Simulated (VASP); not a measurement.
## Geometry relaxation, with input and output: MnPtS₃ (part 2 of 3)

Continued. System: MnPtS₃ (Pm-3m, 5 atoms in the cell). Method: Kohn-Sham DFT of a periodic cell, PBEsol, VASP PAW PBE potentials, recommended, spin-polarised (VASP 6.6.1); cutoff 600 eV, 6×6×6 k-mesh, Gaussian smearing of 0.05 eV, collinear spins. The structure was made by a generator; it need not be a known phase.

Geometry of the input (Å; fractional positions):
```
4.5907  0.0000  0.0000
0.0000  4.5907  0.0000
0.0000  0.0000  4.5907
Mn 0.0000  0.0000  0.0000
Pt 0.5000  0.5000  0.5000
S  0.0000  0.5000  0.5000
S  0.5000  0.0000  0.5000
S  0.5000  0.5000  0.0000
```

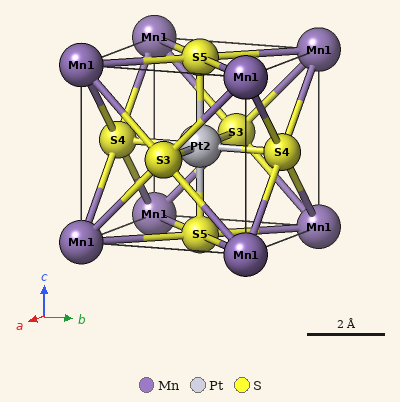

The geometry at step 1, counting from 0 (ball-and-stick view of the cell of the calculation, seen slightly off an axis; atoms are numbered from 1 in the order of the input).

Parts of OUTCAR, continued
```
 -----------------------------------------------------------------------------------
      0.00000      0.00000      0.00000         0.000000      0.000000      0.000000
      2.29535      2.29535      2.29535         0.000000      0.000000      0.000000
      0.00000      2.29535      2.29535         0.000000      0.000000      0.000000
      2.29535      0.00000      2.29535         0.000000      0.000000      0.000000
      2.29535      2.29535      0.00000         0.000000      0.000000      0.000000
 -----------------------------------------------------------------------------------
    total drift:                                0.000000     -0.000000     -0.000000

  FREE ENERGIE OF THE ION-ELECTRON SYSTEM (eV)
  ---------------------------------------------------
  free  energy   TOTEN  =       -26.9448100849 eV

  energy  without entropy=      -26.9403298791  energy(sigma->0) =      -26.94256998

--------------------------------------- Ionic step        2  -------------------------------------------

 number of electron      41.0000017 magnetization       4.3203821

------------------------ aborting loop because EDIFF is reached ----------------------------------------

  FORCE on cell =-STRESS in cart. coord.  units (eV):
  Direction    XX          YY          ZZ          XY          YZ          ZX
  --------------------------------------------------------------------------------------
  -------------------------------------------------------------------------------------
  Total       -1.7463708     -1.7463708     -1.7463708     -0.0000000     -0.0000000      0.0000000
  in kB      -26.9960042    -26.9960042    -26.9960042     -0.0000000     -0.0000000      0.0000000
  external PRESSURE =     -26.9960042 kB  Pullay stress =       0.0000000 kB

 VOLUME and BASIS-vectors are now :
 -----------------------------------------------------------------------------
  energy-cutoff  :      600.00
  volume of cell :      103.64
      direct lattice vectors                 reciprocal lattice vectors
     4.697309620  0.000000000  0.000000000     0.212887819  0.000000000 -0.000000000
    -0.000000000  4.697309620 -0.000000000     0.000000000  0.212887819  0.000000000
     0.000000000 -0.000000000  4.697309620     0.000000000  0.000000000  0.212887819

 POSITION                                       TOTAL-FORCE (eV/Angst)
 -----------------------------------------------------------------------------------
      0.00000      0.00000      0.00000         0.000000      0.000000      0.000000
      2.34865      2.34865      2.34865        -0.000000      0.000000      0.000000
     -0.00000      2.34865      2.34865         0.000000     -0.000000      0.000000
      2.34865     -0.00000      2.34865        -0.000000     -0.000000      0.000000
      2.34865      2.34865     -0.00000        -0.000000     -0.000000      0.000000
 -----------------------------------------------------------------------------------
    total drift:                                0.000000     -0.000000     -0.000000

  FREE ENERGIE OF THE ION-ELECTRON SYSTEM (eV)
  ---------------------------------------------------
  free  energy   TOTEN  =       -26.9622296664 eV

  energy  without entropy=      -26.9566190729  energy(sigma->0) =      -26.95942437

--------------------------------------- Ionic step        3  -------------------------------------------

 number of electron      41.0000011 magnetization       4.3415995

 Free energy of the ion-electron system (eV)
  ---------------------------------------------------
  ext. energy  EPLUGINS =         0.00000000
  ---------------------------------------------------
  free energy    TOTEN  =       -26.98982229 eV

  energy without entropy =      -26.98481189  energy(sigma->0) =      -26.98731709

 E-fermi :   5.0880     XC(G=0): -10.3284

 val. band max:        5.0815203902   @ k =   0.3333   0.3333   0.0000
 cond. band min:       5.1232028025   @ k =   0.3333   0.3333   0.3333
 fundamental gap:      0.0416824123
 Fermi energy:         5.0880291346

 spin component 1

 k-point     1 :       0.0000    0.0000    0.0000
  band No.  band energies     occupation
      1     -45.6072      1.00000
      2     -45.6072      1.00000
      3     -45.6072      1.00000
      4      -9.0926      1.00000
      5      -7.2055      1.00000
      6      -7.2055      1.00000
      7       0.4951      1.00000
      8       0.4951      1.00000
      9       0.4951      1.00000
     10       1.2556      1.00000
     11       1.2556      1.00000
     12       1.2556      1.00000
     13       1.9465      1.00000
     14       1.9465      1.00000
     15       2.1259      1.00000
     16       2.1259      1.00000
     17       2.1259      1.00000
     18       3.1902      1.00000
     19       3.1903      1.00000
     20       4.0301      1.00000
     21       4.0301      1.00000
     22       4.0301      1.00000
     23       4.3209      1.00000
     24       4.4548      1.00000
     25       4.4548      1.00000
     26       4.4548      1.00000

 k-point     2 :       0.1667    0.0000    0.0000
  band No.  band energies     occupation
      1     -45.6072      1.00000
      2     -45.6072      1.00000
      3     -45.6072      1.00000
      4      -8.9709      1.00000
      5      -7.1996      1.00000
      6      -7.1954      1.00000
      7      -0.3248      1.00000
      8       0.4603      1.00000
      9       0.4603      1.00000
     10       1.1241      1.00000
     11       1.1241      1.00000
     12       1.2746      1.00000
     13       1.8699      1.00000
     14       1.9976      1.00000
     15       2.1090      1.00000
     16       2.1687      1.00000
     17       2.1687      1.00000
     18       2.7142      1.00000
     19       3.1742      1.00000
     20       4.0075      1.00000
     21       4.2356      1.00000
     22       4.2356      1.00000
     23       4.5435      1.00000
     24       4.5435      1.00000
     25       4.8415      1.00000
     26       5.0085      0.98777

 k-point     3 :       0.3333    0.0000    0.0000
  band No.  band energies     occupation
      1     -45.6073      1.00000
      2     -45.6072      1.00000
      3     -45.6072      1.00000
      4      -8.6932      1.00000
      5      -7.2039      1.00000
      6      -7.1750      1.00000
      7      -1.4552      1.00000
      8       0.3977      1.00000
      9       0.3977      1.00000
     10       0.8993      1.00000
     11       0.8993      1.00000
     12       1.3153      1.00000
     13       1.7162      1.00000
     14       1.9216      1.00000
     15       2.0725      1.00000
     16       2.0856      1.00000
     17       2.2545      1.00000
     18       2.2545      1.00000
     19       3.1489      1.00000
     20       3.9711      1.00000
     21       4.5136      1.00000
     22       4.5136      1.00000
     23       4.8214      1.00000
     24       4.8214      1.00000
     25       5.1273      0.13362
     26       6.5203      0.00000

 k-point     4 :       0.5000    0.0000    0.0000
  band No.  band energies     occupation
      1     -45.6073      1.00000
      2     -45.6072      1.00000
      3     -45.6072      1.00000
      4      -8.5292      1.00000
      5      -7.2202      1.00000
      6      -7.1648      1.00000
      7      -1.9210      1.00000
      8       0.3693      1.00000
      9       0.3694      1.00000
     10       0.8006      1.00000
     11       0.8006      1.00000
     12       1.3372      1.00000
     13       1.6351      1.00000
     14       1.6397      1.00000
     15       2.0526      1.00000
     16       2.1013      1.00000
     17       2.2958      1.00000
     18       2.2958      1.00000
     19       3.1391      1.00000
     20       3.9561      1.00000
     21       4.6119      1.00000
     22       4.6119      1.00000
     23       4.9917      0.99679
     24       4.9917      0.99678
     25       5.1781      0.00540
     26       7.6433      0.00000

 k-point     5 :       0.1667    0.1667    0.0000
  band No.  band energies     occupation
      1     -45.6072      1.00000
      2     -45.6072      1.00000
      3     -45.6072      1.00000
      4      -8.8464      1.00000
      5      -7.1874      1.00000
      6      -7.1874      1.00000
      7      -0.3940      1.00000
      8      -0.2218      1.00000
      9       0.4311      1.00000
     10       0.7580      1.00000
     11       0.9481      1.00000
     12       1.3604      1.00000
     13       1.8732      1.00000
     14       1.9942      1.00000
     15       2.0731      1.00000
     16       2.1335      1.00000
     17       2.1650      1.00000
     18       2.9283      1.00000
     19       3.0517      1.00000
     20       4.0870      1.00000
     21       4.2120      1.00000
     22       4.2179      1.00000
     23       4.4348      1.00000
     24       4.6215      1.00000
     25       5.5860      0.00000
     26       5.8541      0.00000

 [... the levels of 14 k-points are left out ...]

 k-point    20 :       0.5000    0.5000    0.5000
  band No.  band energies     occupation
      1     -45.6073      1.00000
      2     -45.6073      1.00000
      3     -45.6073      1.00000
      4      -7.0377      1.00000
      5      -7.0377      1.00000
      6      -7.0377      1.00000
      7      -2.8803      1.00000
      8      -1.6214      1.00000
      9      -1.6214      1.00000
     10      -0.7183      1.00000
     11      -0.7183      1.00000
     12      -0.7183      1.00000
     13       2.1129      1.00000
     14       2.1129      1.00000
     15       2.1159      1.00000
     16       2.1159      1.00000
     17       2.1159      1.00000
     18       4.2188      1.00000
     19       4.2188      1.00000
     20       4.2188      1.00000
     21       4.4963      1.00000
     22       5.6114      0.00000
     23       5.6114      0.00000
     24       5.6114      0.00000
     25      10.5023      0.00000
     26      10.5023      0.00000
 Fermi energy:         5.0880291346

 spin component 2

 k-point     1 :       0.0000    0.0000    0.0000
  band No.  band energies     occupation
      1     -40.8920      1.00000
      2     -40.8920      1.00000
      3     -40.8920      1.00000
      4      -9.1702      1.00000
      5      -7.3057      1.00000
      6      -7.3057      1.00000
      7       0.4590      1.00000
      8       0.4590      1.00000
      9       0.4590      1.00000
     10       1.2350      1.00000
     11       1.2350      1.00000
     12       1.2351      1.00000
     13       3.0087      1.00000
     14       3.0087      1.00000
     15       3.8803      1.00000
     16       3.8803      1.00000
     17       3.8803      1.00000
     18       4.4110      1.00000
     19       4.4110      1.00000
     20       4.4110      1.00000
     21       5.3497      0.00000
     22       6.1352      0.00000
     23       6.1352      0.00000
     24       6.2321      0.00000
     25       6.2321      0.00000
     26       6.2321      0.00000

 k-point     2 :       0.1667    0.0000    0.0000
  band No.  band energies     occupation
      1     -40.8920      1.00000
      2     -40.8920      1.00000
      3     -40.8920      1.00000
      4      -9.0504      1.00000
      5      -7.3005      1.00000
      6      -7.2963      1.00000
      7      -0.3421      1.00000
      8       0.4243      1.00000
      9       0.4243      1.00000
     10       1.1438      1.00000
     11       1.1438      1.00000
     12       1.2422      1.00000
     13       2.7334      1.00000
     14       3.0102      1.00000
     15       3.6316      1.00000
     16       4.0129      1.00000
     17       4.0129      1.00000
     18       4.4750      1.00000
     19       4.4750      1.00000
     20       4.7483      1.00000
     21       5.9230      0.00000
     22       6.2250      0.00000
     23       6.2421      0.00000
     24       6.3380      0.00000
     25       6.3569      0.00000
     26       6.3569      0.00000

 k-point     3 :       0.3333    0.0000    0.0000
  band No.  band energies     occupation
      1     -40.8921      1.00000
      2     -40.8920      1.00000
      3     -40.8920      1.00000
      4      -8.7783      1.00000
      5      -7.3038      1.00000
      6      -7.2775      1.00000
      7      -1.4789      1.00000
      8       0.3433      1.00000
      9       0.3433      1.00000
     10       1.0100      1.00000
     11       1.0100      1.00000
     12       1.2565      1.00000
     13       2.1329      1.00000
     14       3.0136      1.00000
     15       3.2374      1.00000
     16       4.1132      1.00000
     17       4.1132      1.00000
     18       4.7430      1.00000
     19       4.7430      1.00000
     20       5.0606      0.78133
     21       6.2105      0.00000
     22       6.3054      0.00000
     23       6.6215      0.00000
     24       6.6215      0.00000
     25       6.6285      0.00000
     26       7.4999      0.00000

 k-point     4 :       0.5000    0.0000    0.0000
  band No.  band energies     occupation
      1     -40.8922      1.00000
      2     -40.8920      1.00000
      3     -40.8920      1.00000
      4      -8.6189      1.00000
      5      -7.3174      1.00000
      6      -7.2680      1.00000
      7      -1.9510      1.00000
      8       0.2978      1.00000
      9       0.2978      1.00000
     10       0.9611      1.00000
     11       0.9611      1.00000
     12       1.2637      1.00000
     13       1.8761      1.00000
     14       3.0187      1.00000
     15       3.0679      1.00000
     16       4.1216      1.00000
     17       4.1216      1.00000
     18       4.9119      1.00000
     19       4.9119      1.00000
     20       5.1458      0.05107
     21       6.2031      0.00000
     22       6.3530      0.00000
     23       6.7385      0.00000
     24       6.7627      0.00000
     25       6.7627      0.00000
     26       8.8565      0.00000

 k-point     5 :       0.1667    0.1667    0.0000
  band No.  band energies     occupation
      1     -40.8920      1.00000
      2     -40.8920      1.00000
      3     -40.8920      1.00000
      4      -8.9276      1.00000
      5      -7.2894      1.00000
      6      -7.2888      1.00000
      7      -0.3905      1.00000
      8      -0.2539      1.00000
      9       0.4050      1.00000
     10       0.7370      1.00000
     11       0.9446      1.00000
     12       1.3631      1.00000
     13       2.8418      1.00000
     14       2.9817      1.00000
     15       3.7512      1.00000
     16       3.9382      1.00000
     17       4.0716      1.00000
     18       4.1632      1.00000
     19       4.4905      1.00000
     20       5.7074      0.00000
     21       6.1541      0.00000
     22       6.3271      0.00000
     23       6.3846      0.00000
     24       6.3988      0.00000
     25       6.4155      0.00000
     26       6.6935      0.00000

 [... the levels of 14 k-points are left out ...]

 k-point    20 :       0.5000    0.5000    0.5000
  band No.  band energies     occupation
      1     -40.8921      1.00000
      2     -40.8921      1.00000
      3     -40.8921      1.00000
      4      -7.1459      1.00000
      5      -7.1459      1.00000
      6      -7.1459      1.00000
      7      -2.9081      1.00000
      8      -1.6516      1.00000
      9      -1.6516      1.00000
     10      -0.7707      1.00000
     11      -0.7707      1.00000
     12      -0.7707      1.00000
     13       4.2038      1.00000
     14       4.2038      1.00000
     15       4.2038      1.00000
     16       5.4443      0.00000
     17       5.4443      0.00000
     18       5.4443      0.00000
     19       5.8281      0.00000
     20       6.2910      0.00000
     21       6.2910      0.00000
     22       6.2910      0.00000
     23       6.4183      0.00000
     24       6.4183      0.00000
     25      10.4460      0.00000
     26      10.4460      0.00000

------------------------ aborting loop because EDIFF is reached ----------------------------------------

  FORCE on cell =-STRESS in cart. coord.  units (eV):
  Direction    XX          YY          ZZ          XY          YZ          ZX
  --------------------------------------------------------------------------------------
  -------------------------------------------------------------------------------------
  Total       -0.0006166     -0.0006166     -0.0006166     -0.0000000     -0.0000000      0.0000000
  in kB       -0.0098297     -0.0098297     -0.0098297     -0.0000000     -0.0000000      0.0000000
  external PRESSURE =      -0.0098297 kB  Pullay stress =       0.0000000 kB

 VOLUME and BASIS-vectors are now :
 -----------------------------------------------------------------------------
  energy-cutoff  :      600.00
  volume of cell :      100.51
      direct lattice vectors                 reciprocal lattice vectors
     4.649420047  0.000000000  0.000000000     0.215080589  0.000000000 -0.000000000
    -0.000000000  4.649420047 -0.000000000     0.000000000  0.215080589  0.000000000
     0.000000000 -0.000000000  4.649420047     0.000000000  0.000000000  0.215080589

 POSITION                                       TOTAL-FORCE (eV/Angst)
 -----------------------------------------------------------------------------------
      0.00000      0.00000      0.00000         0.000000      0.000000      0.000000
      2.32471      2.32471      2.32471        -0.000000      0.000000      0.000000
     -0.00000      2.32471      2.32471         0.000000     -0.000000      0.000000
      2.32471     -0.00000      2.32471        -0.000000     -0.000000      0.000000
      2.32471      2.32471     -0.00000        -0.000000     -0.000000      0.000000
 -----------------------------------------------------------------------------------
    total drift:                                0.000000     -0.000000     -0.000000

  FREE ENERGIE OF THE ION-ELECTRON SYSTEM (eV)
  ---------------------------------------------------
  free  energy   TOTEN  =       -26.9898222878 eV

  energy  without entropy=      -26.9848118851  energy(sigma->0) =      -26.98731709

 reached required accuracy - stopping structural energy minimisation

 total charge

# of ion       s       p       d       tot
------------------------------------------
    1        0.168   6.044   4.866  11.079
    2        0.677   0.705   8.206   9.588
    3        1.361   2.262   0.000   3.623
    4        1.361   2.262   0.000   3.623
    5        1.361   2.262   0.000   3.623
--------------------------------------------------
tot          4.927  13.536  13.072  31.534

 magnetization (x)

# of ion       s       p       d       tot
------------------------------------------
    1        0.066   0.016   4.382   4.464
    2       -0.003   0.006  -0.096  -0.093
    3        0.001  -0.082   0.000  -0.081
    4        0.001  -0.082   0.000  -0.081
    5        0.001  -0.082   0.000  -0.081
--------------------------------------------------
tot          0.066  -0.224   4.285   4.127
```

CONTCAR
```
MnPtS3
   1.00000000000000
     4.6494200468231366    0.0000000000000000    0.0000000000000000
    -0.0000000000000000    4.6494200468231366   -0.0000000000000000
     0.0000000000000000   -0.0000000000000000    4.6494200468231366
  Mn              Pt              S
     1     1     3
Direct
     0.0000000000000000    0.0000000000000000    0.0000000000000000
     0.5000000000000000    0.5000000000000000    0.5000000000000000
     0.0000000000000000    0.5000000000000000    0.5000000000000000
     0.5000000000000000    0.0000000000000000    0.5000000000000000
     0.5000000000000000    0.5000000000000000    0.0000000000000000

  0.00000000E+00  0.00000000E+00  0.00000000E+00
  0.00000000E+00  0.00000000E+00  0.00000000E+00
  0.00000000E+00  0.00000000E+00  0.00000000E+00
  0.00000000E+00  0.00000000E+00  0.00000000E+00
  0.00000000E+00  0.00000000E+00  0.00000000E+00
```

Trajectory as extended XYZ (Å, eV, eV/Å), 3 frames, from step=0 to step=2
```
5
Lattice="4.5907 0.0000 0.0000 0.0000 4.5907 0.0000 0.0000 0.0000 4.5907" Properties=species:S:1:pos:R:3:forces:R:3 step=0 energy=-26.94481
Mn    0.0000    0.0000    0.0000    0.0000   0.0000   0.0000
Pt    2.2953    2.2953    2.2953    0.0000   0.0000   0.0000
S     0.0000    2.2953    2.2953    0.0000   0.0000   0.0000
S     2.2953    0.0000    2.2953    0.0000   0.0000   0.0000
S     2.2953    2.2953    0.0000    0.0000   0.0000   0.0000
5
Lattice="4.6973 0.0000 0.0000 -0.0000 4.6973 -0.0000 0.0000 -0.0000 4.6973" Properties=species:S:1:pos:R:3:forces:R:3 step=1 energy=-26.96223
Mn    0.0000    0.0000    0.0000    0.0000   0.0000   0.0000
Pt    2.3487    2.3487    2.3487    0.0000   0.0000   0.0000
S     0.0000    2.3487    2.3487    0.0000   0.0000   0.0000
S     2.3487    0.0000    2.3487    0.0000   0.0000   0.0000
S     2.3487    2.3487    0.0000    0.0000   0.0000   0.0000
```

(Continued in part 3 of 3.)

Run time: the PBEsol cell relaxation behind this (5 atoms in its input) took 3.3 min (wall time) on one MPI rank of Intel Xeon 6975P-C (Granite Rapids). The command was `mpirun -np 1 vasp_std > vasp.out`. The host was shared, so the time is rough.

A closer look at the VASP input:

There is a warning in the output of the VASP run above:

```
Your highest band is occupied at some k-points! Unless you are
performing a calculation for an insulator or semiconductor, without
unoccupied bands, you have included TOO FEW BANDS!! Please increase
the parameter NBANDS in file INCAR to ensure that the highest band
is unoccupied at all k-points. It is always recommended to include
a few unoccupied bands to accelerate the convergence of
molecular-dynamics runs (even for insulators or semiconductors),
since the presence of unoccupied bands improves wavefunction
prediction and helps to suppress 'band-crossings'.
```

With 26 bands the highest one wasn't always empty. A run without an empty band can't tell whether further states should be occupied, and if they should, its results are off.

So the calculation was run again with this line in the INCAR, and nothing else changed:

```
NBANDS = 37
```

The warning no longer appears.

|  | first run | second run |
| --- | --- | --- |
| energy per atom, σ → 0 (eV) | -5.3975 | -5.3975 |
| relaxed volume per atom (Å³) | 20.10 | 20.10 |
| size of the cell's net moment (μB) | 4.34 | 4.34 |

Here the values hardly move, which could only be known by checking.

Both runs used VASP 6.6.1, the later one in a build with local bug fixes. The second took 8.3 min on one core of an Intel Xeon Platinum 8375C, on a shared host.
